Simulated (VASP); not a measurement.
**Run report: TiC, geometry relaxation (part 1 of 2)**

The run: geometry relaxation of TiC (2 atoms in the cell). Method and program: Kohn-Sham DFT of a periodic cell, LDA, VASP PAW LDA potentials, recommended, no spin polarisation (VASP 6.6.1).

The structure derives from an entry of the Crystallography Open Database.

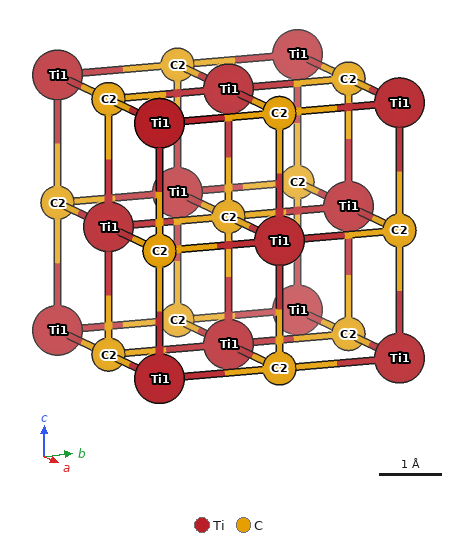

The input geometry (ball-and-stick view of the cell 4 times as large as that of the calculation, set on its symmetry axes, seen slightly off an axis; atoms are numbered from 1 in the order of the input). Near neighbours in the crystal (not all of them lie inside the picture): Ti has 6 C at 2.12 Å; C has 6 Ti at 2.12 Å.

**Key numbers**

```csv
quantity,value
outcome,converged
space group (tolerance 0.01 Å),Fm-3m (225)
electrons treated,16
free energy,−20.5321 eV
Fermi energy,9.929 eV
gap on the k-point mesh,none (metallic)
pressure,−0.02 GPa
final volume,19.12 Å³
largest force (length of the vector) at the end,under 0.001 eV/Å
final cell,"a = 3.001 Å, b = 3.001 Å, c = 3.001 Å, α = 60.00°, β = 60.00°, γ = 60.00°"
hardware,"1 thread of Intel Xeon (Granite Rapids), 64 GiB of memory available, shared host"
wall time,10 s
peak memory,0.11 GiB
```

**INCAR**
```
SYSTEM = TiC
PREC = Accurate
ENCUT = 350
EDIFF = 1E-7
ISMEAR = 0
SIGMA = 0.1
LREAL = .FALSE.
LASPH = .TRUE.
NELM = 100
ALGO = Fast
ISIF = 3
LWAVE = .FALSE.
LCHARG = .FALSE.
IBRION = 2
NSW = 80
EDIFFG = -0.002
```

**KPOINTS**
```
Automatic mesh
0
G
  8 8 8
  0 0 0
```

**POSCAR**
```
TiC                                     
1.0
    0.0000000000      2.1238181451      2.1238181451
    2.1238181451      0.0000000000      2.1238181451
    2.1238181451      2.1238181451     -0.0000000000
  Ti              C             
     1     1
Direct
     0.0000000000000000    0.0000000000000000    0.0000000000000000
     0.5000000000000000    0.5000000000000000    0.5000000000000000
```

Command:
```bash
mpirun -np 1 vasp_std > vasp.out
```

**OSZICAR**
```
N       E                     dE             d eps       ncg     rms          rms(c)
DAV:   1     0.910591962943E+02    0.91059E+02   -0.66444E+03   696   0.124E+03
DAV:   2    -0.188738356037E+02   -0.10993E+03   -0.10391E+03   768   0.329E+02
DAV:   3    -0.255730453109E+02   -0.66992E+01   -0.64800E+01   868   0.816E+01
DAV:   4    -0.258474348794E+02   -0.27439E+00   -0.27356E+00   840   0.158E+01
DAV:   5    -0.258628244554E+02   -0.15390E-01   -0.15389E-01   924   0.325E+00    0.190E+01
RMM:   6    -0.208811924136E+02    0.49816E+01   -0.24680E+01   836   0.451E+01    0.537E+00
RMM:   7    -0.204348884513E+02    0.44630E+00   -0.24357E+00   801   0.177E+01    0.468E+00
RMM:   8    -0.204999261056E+02   -0.65038E-01   -0.10784E+00   899   0.559E+00    0.238E+00
RMM:   9    -0.205196483074E+02   -0.19722E-01   -0.25390E-01   897   0.350E+00    0.109E+00
RMM:  10    -0.205277578322E+02   -0.81095E-02   -0.11893E-01   939   0.204E+00    0.711E-01
RMM:  11    -0.205306570010E+02   -0.28992E-02   -0.35104E-02   960   0.112E+00    0.566E-01
RMM:  12    -0.205310890083E+02   -0.43201E-03   -0.15488E-02   876   0.995E-01    0.988E-02
RMM:  13    -0.205314871363E+02   -0.39813E-03   -0.53533E-03   996   0.446E-01    0.159E-01
RMM:  14    -0.205317049865E+02   -0.21785E-03   -0.28361E-03   974   0.320E-01    0.692E-02
RMM:  15    -0.205317698622E+02   -0.64876E-04   -0.11565E-03   929   0.257E-01    0.351E-02
RMM:  16    -0.205318554766E+02   -0.85614E-04   -0.95069E-04  1008   0.146E-01    0.120E-02
RMM:  17    -0.205318875996E+02   -0.32123E-04   -0.36818E-04  1022   0.944E-02    0.106E-02
RMM:  18    -0.205319158362E+02   -0.28237E-04   -0.31473E-04   964   0.679E-02    0.490E-03
RMM:  19    -0.205319295666E+02   -0.13730E-04   -0.16462E-04   905   0.520E-02    0.146E-03
RMM:  20    -0.205319430557E+02   -0.13489E-04   -0.15068E-04   845   0.408E-02    0.215E-03
RMM:  21    -0.205319502144E+02   -0.71586E-05   -0.84663E-05   798   0.327E-02    0.106E-03
RMM:  22    -0.205319572717E+02   -0.70573E-05   -0.78741E-05   761   0.274E-02    0.261E-04
RMM:  23    -0.205319612032E+02   -0.39316E-05   -0.46853E-05   687   0.219E-02    0.976E-05
RMM:  24    -0.205319650831E+02   -0.38799E-05   -0.43978E-05   654   0.183E-02    0.225E-04
RMM:  25    -0.205319673430E+02   -0.22598E-05   -0.27018E-05   624   0.154E-02    0.234E-04
RMM:  26    -0.205319695895E+02   -0.22466E-05   -0.25709E-05   579   0.131E-02    0.676E-04
RMM:  27    -0.205319709241E+02   -0.13346E-05   -0.16149E-05   551   0.113E-02    0.875E-04
RMM:  28    -0.205319722613E+02   -0.13371E-05   -0.15379E-05   543   0.981E-03    0.106E-03
RMM:  29    -0.205319730696E+02   -0.80836E-06   -0.98479E-06   523   0.861E-03    0.123E-03
RMM:  30    -0.205319738790E+02   -0.80935E-06   -0.93860E-06   515   0.774E-03    0.140E-03
RMM:  31    -0.205319743762E+02   -0.49719E-06   -0.60912E-06   486   0.674E-03    0.146E-03
RMM:  32    -0.205319748713E+02   -0.49512E-06   -0.57855E-06   490   0.619E-03    0.164E-03
RMM:  33    -0.205319751840E+02   -0.31273E-06   -0.38576E-06   477   0.550E-03    0.167E-03
RMM:  34    -0.205319754890E+02   -0.30495E-06   -0.35934E-06   415   0.500E-03    0.171E-03
RMM:  35    -0.205319756863E+02   -0.19738E-06   -0.24503E-06   442   0.463E-03    0.173E-03
RMM:  36    -0.205319758767E+02   -0.19033E-06   -0.22587E-06   405   0.429E-03    0.168E-03
RMM:  37    -0.205319760022E+02   -0.12555E-06   -0.15968E-06   425   0.396E-03    0.176E-03
RMM:  38    -0.205319761246E+02   -0.12235E-06   -0.14574E-06   405   0.364E-03    0.173E-03
RMM:  39    -0.205319762086E+02   -0.84010E-07   -0.10213E-06   474   0.362E-03    0.145E-03
RMM:  40    -0.205319762871E+02   -0.78483E-07   -0.92380E-07   444   0.330E-03
   1 F= -.20531976E+02 E0= -.20531136E+02  d E =-.205320E+02
       N       E                     dE             d eps       ncg     rms          rms(c)
DAV:   1    -0.205376903884E+02   -0.57142E-02   -0.13297E-01   756   0.599E+00    0.771E-01
RMM:   2    -0.205320286866E+02    0.56617E-02   -0.21322E-02   800   0.194E+00    0.236E-01
RMM:   3    -0.205312839091E+02    0.74478E-03   -0.44412E-03   860   0.597E-01    0.875E-02
RMM:   4    -0.205314969558E+02   -0.21305E-03   -0.37654E-03   846   0.447E-01    0.541E-02
RMM:   5    -0.205316626142E+02   -0.16566E-03   -0.10619E-03   919   0.203E-01    0.456E-02
RMM:   6    -0.205316821921E+02   -0.19578E-04   -0.26800E-04   969   0.998E-02    0.630E-02
RMM:   7    -0.205317978108E+02   -0.11562E-03   -0.27118E-04   914   0.109E-01    0.825E-02
RMM:   8    -0.205318142354E+02   -0.16425E-04   -0.10194E-04   931   0.530E-02    0.896E-02
RMM:   9    -0.205318321506E+02   -0.17915E-04   -0.26819E-05   928   0.391E-02    0.875E-02
RMM:  10    -0.205318258418E+02    0.63088E-05   -0.15439E-05   916   0.254E-02    0.813E-02
RMM:  11    -0.205318172344E+02    0.86074E-05   -0.59955E-06   860   0.209E-02    0.740E-02
RMM:  12    -0.205318092180E+02    0.80164E-05   -0.27295E-05   959   0.633E-02    0.310E-02
RMM:  13    -0.205318081324E+02    0.10856E-05   -0.10430E-05   929   0.397E-02    0.911E-03
RMM:  14    -0.205318080679E+02    0.64446E-07   -0.32151E-06   852   0.169E-02    0.366E-03
RMM:  15    -0.205318082217E+02   -0.15376E-06   -0.15140E-06   756   0.107E-02    0.494E-04
RMM:  16    -0.205318083336E+02   -0.11186E-06   -0.55203E-07   544   0.552E-03    0.835E-04
RMM:  17    -0.205318083567E+02   -0.23107E-07   -0.33416E-07   507   0.400E-03
   2 F= -.20531808E+02 E0= -.20530977E+02  d E =0.167930E-03
       N       E                     dE             d eps       ncg     rms          rms(c)
DAV:   1    -0.205344671207E+02   -0.26588E-02   -0.54026E-02   808   0.383E+00    0.494E-01
RMM:   2    -0.205321483084E+02    0.23188E-02   -0.89012E-03   801   0.125E+00    0.153E-01
RMM:   3    -0.205318400453E+02    0.30826E-03   -0.18562E-03   857   0.386E-01    0.558E-02
RMM:   4    -0.205319318095E+02   -0.91764E-04   -0.15599E-03   847   0.286E-01    0.349E-02
RMM:   5    -0.205320015452E+02   -0.69736E-04   -0.42661E-04   917   0.129E-01    0.289E-02
RMM:   6    -0.205320090715E+02   -0.75263E-05   -0.10213E-04   961   0.634E-02    0.405E-02
RMM:   7    -0.205320561189E+02   -0.47047E-04   -0.10827E-04   918   0.687E-02    0.505E-02
RMM:   8    -0.205320618576E+02   -0.57387E-05   -0.39966E-05   905   0.313E-02    0.530E-02
RMM:   9    -0.205320674827E+02   -0.56251E-05   -0.98345E-06   849   0.234E-02    0.489E-02
RMM:  10    -0.205320654043E+02    0.20785E-05   -0.65057E-06   847   0.186E-02    0.430E-02
RMM:  11    -0.205320636849E+02    0.17194E-05   -0.23298E-06   764   0.105E-02    0.417E-02
RMM:  12    -0.205320594674E+02    0.42175E-05   -0.90130E-06   917   0.361E-02    0.169E-02
RMM:  13    -0.205320581467E+02    0.13206E-05   -0.50487E-06   921   0.274E-02    0.155E-03
RMM:  14    -0.205320580102E+02    0.13656E-06   -0.11744E-06   697   0.963E-03    0.280E-03
RMM:  15    -0.205320580579E+02   -0.47705E-07   -0.37815E-07   511   0.498E-03
   3 F= -.20532058E+02 E0= -.20531222E+02  d E =-.817708E-04
```

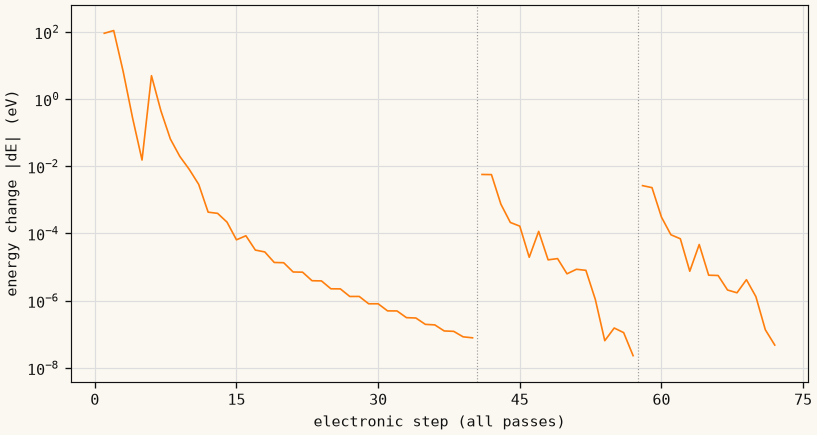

Convergence of the self-consistent field: energy change |dE| against the electronic step. Each stretch between dotted lines is the SCF of one geometry step of a relaxation. The 3 ionic steps take 15 to 40 electronic steps each. The density is held fixed in the first few steps, and dE rises again when its update begins.

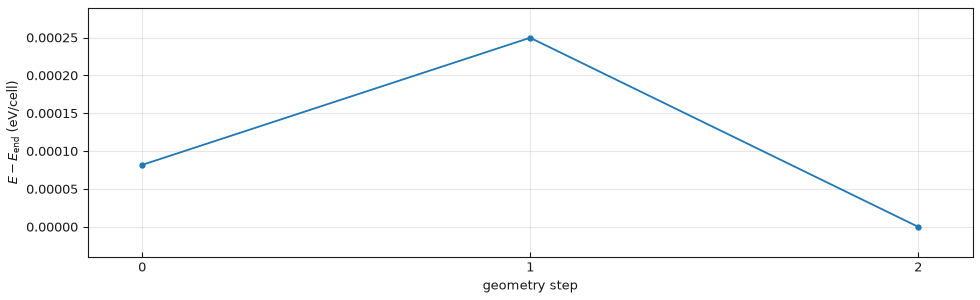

Progress of the relaxation, step by step (steps are counted from 0). No atom moves by more than 0.005 Å relative to the cell. Cell: a = b = c 4.248 → 4.245 Å (−0.1 %). Volume −0.2 %. The space group stays Fm-3m (No. 225). After 2 geometry steps the energy has fallen by 0.1 meV per cell of the calculation. All forces vanish by symmetry, so only the cell relaxes.

**Parts of OUTCAR**
```
SYSTEM = TiC
   PREC = Accurate
   ENCUT = 350
   EDIFF = 1E-7
   ISMEAR = 0
   LREAL = .FALSE.
   LASPH = .TRUE.
   NELM = 100
   ISIF = 3
   IBRION = 2
   NSW = 80
   EDIFFG = -0.002

 ion  position               nearest neighbor table
   1  0.000  0.000  0.000-   2 2.12   2 2.12   2 2.12   2 2.12   2 2.12   2 2.12
   2  0.500  0.500  0.500-   1 2.12   1 2.12   1 2.12   1 2.12   1 2.12   1 2.12

  LATTYP: Found a face centered cubic cell.
 ALAT       =     4.2476362902

  Lattice vectors:

 A1 = (   0.0000000000,   2.1238181451,   2.1238181451)
 A2 = (   2.1238181451,   0.0000000000,   2.1238181451)
 A3 = (   2.1238181451,   2.1238181451,   0.0000000000)

Analysis of symmetry for initial positions (statically):
=====================================================================
 Subroutine PRICEL returns:
 Original cell was already a primitive cell.

 Routine SETGRP: Setting up the symmetry group for a
 face centered cubic supercell.

 Subroutine GETGRP returns: Found 48 space group operations
 (whereof 48 operations were pure point group operations)
 out of a pool of 48 trial point group operations.

The static configuration has the point symmetry O_h .

Analysis of symmetry for dynamics (positions and initial velocities):
=====================================================================
 Subroutine PRICEL returns:
 Original cell was already a primitive cell.

 Routine SETGRP: Setting up the symmetry group for a
 face centered cubic supercell.

 Subroutine GETGRP returns: Found 48 space group operations
 (whereof 48 operations were pure point group operations)
 out of a pool of 48 trial point group operations.

The dynamic configuration has the point symmetry O_h .

 Subroutine INISYM returns: Found 48 space group operations
 (whereof 48 operations are pure point group operations),
 and found     1 'primitive' translations

----------------------------------------------------------------------------------------

                                     Primitive cell

  volume of cell :      19.1594

  direct lattice vectors                    reciprocal lattice vectors
     0.000000000  2.123818145  2.123818145    -0.235425053  0.235425053  0.235425053
     2.123818145  0.000000000  2.123818145     0.235425053 -0.235425053  0.235425053
     2.123818145  2.123818145  0.000000000     0.235425053  0.235425053 -0.235425053

  length of vectors
     3.003532425  3.003532425  3.003532425     0.407768154  0.407768154  0.407768154

  position of ions in fractional coordinates (direct lattice)
     0.000000000  0.000000000  0.000000000
     0.500000000  0.500000000  0.500000000

  ion indices of the primitive-cell ions
   primitive index   ion index
                 1           1
                 2           2

----------------------------------------------------------------------------------------

 KPOINTS: Automatic mesh

Automatic generation of k-mesh.
 Grid dimensions read from file:
 generate k-points for:    8    8    8

 Generating k-lattice:

  Cartesian coordinates                     Fractional coordinates (reciprocal lattice)
    -0.029428132  0.029428132  0.029428132     0.125000000  0.000000000  0.000000000
     0.029428132 -0.029428132  0.029428132     0.000000000  0.125000000  0.000000000
     0.029428132  0.029428132 -0.029428132     0.000000000  0.000000000  0.125000000

  Length of vectors
     0.050971019  0.050971019  0.050971019

  Shift w.r.t. Gamma in fractional coordinates (k-lattice)
     0.000000000  0.000000000  0.000000000

 Subroutine IBZKPT returns following result:
 ===========================================

 Found     29 irreducible k-points:

 Following reciprocal coordinates:
            Coordinates               Weight
  0.000000  0.000000  0.000000      1.000000
  0.125000  0.000000  0.000000      8.000000
  0.250000  0.000000  0.000000      8.000000
  0.375000  0.000000  0.000000      8.000000
  0.500000  0.000000  0.000000      4.000000
  0.125000  0.125000  0.000000      6.000000
  0.250000  0.125000  0.000000     24.000000
  0.375000  0.125000  0.000000     24.000000
  0.500000  0.125000  0.000000     24.000000
 -0.375000  0.125000  0.000000     24.000000
 -0.250000  0.125000  0.000000     24.000000
 -0.125000  0.125000  0.000000     12.000000
  0.250000  0.250000  0.000000      6.000000
  0.375000  0.250000  0.000000     24.000000
  0.500000  0.250000  0.000000     24.000000
 -0.375000  0.250000  0.000000     24.000000
 -0.250000  0.250000  0.000000     12.000000
  0.375000  0.375000  0.000000      6.000000
  0.500000  0.375000  0.000000     24.000000
 -0.375000  0.375000  0.000000     12.000000
  0.500000  0.500000  0.000000      3.000000
  0.375000  0.250000  0.125000     24.000000
  0.500000  0.250000  0.125000     48.000000
 -0.375000  0.250000  0.125000     24.000000
 [... further k-points ...]
```

(Continued in part 2 of 2.)

Refining the calculation:

There is a fault in the input of the VASP run above. ENCUT = 350 eV lies below the default cutoff (ENMAX) of the C potential. An incomplete basis shows most in the stress, where it acts as a false pressure (Pulay stress), and so also in a relaxed cell. The usual choice for stresses is about 1.3 times the largest ENMAX.

The run was repeated with this line in the INCAR, all else as before:

```
ENCUT = 520
```

|  | first run | second run |
| --- | --- | --- |
| relaxed volume per atom (Å³) | 9.56 | 9.69 |
| relaxed length of the first cell vector (Å) | 3.001 | 3.016 |

With the change the relaxed volume per atom grows by 0.13 Å³ (1.4 %). As far as this setting goes, the second run's values are the better ones. The other settings and the input cell are as before, and weren't tested.

Both runs used VASP 6.6.1, the later one in a build with local bug fixes that don't change this comparison. The second took 25 s on one core of an Intel Xeon 6975P-C, on a shared host.
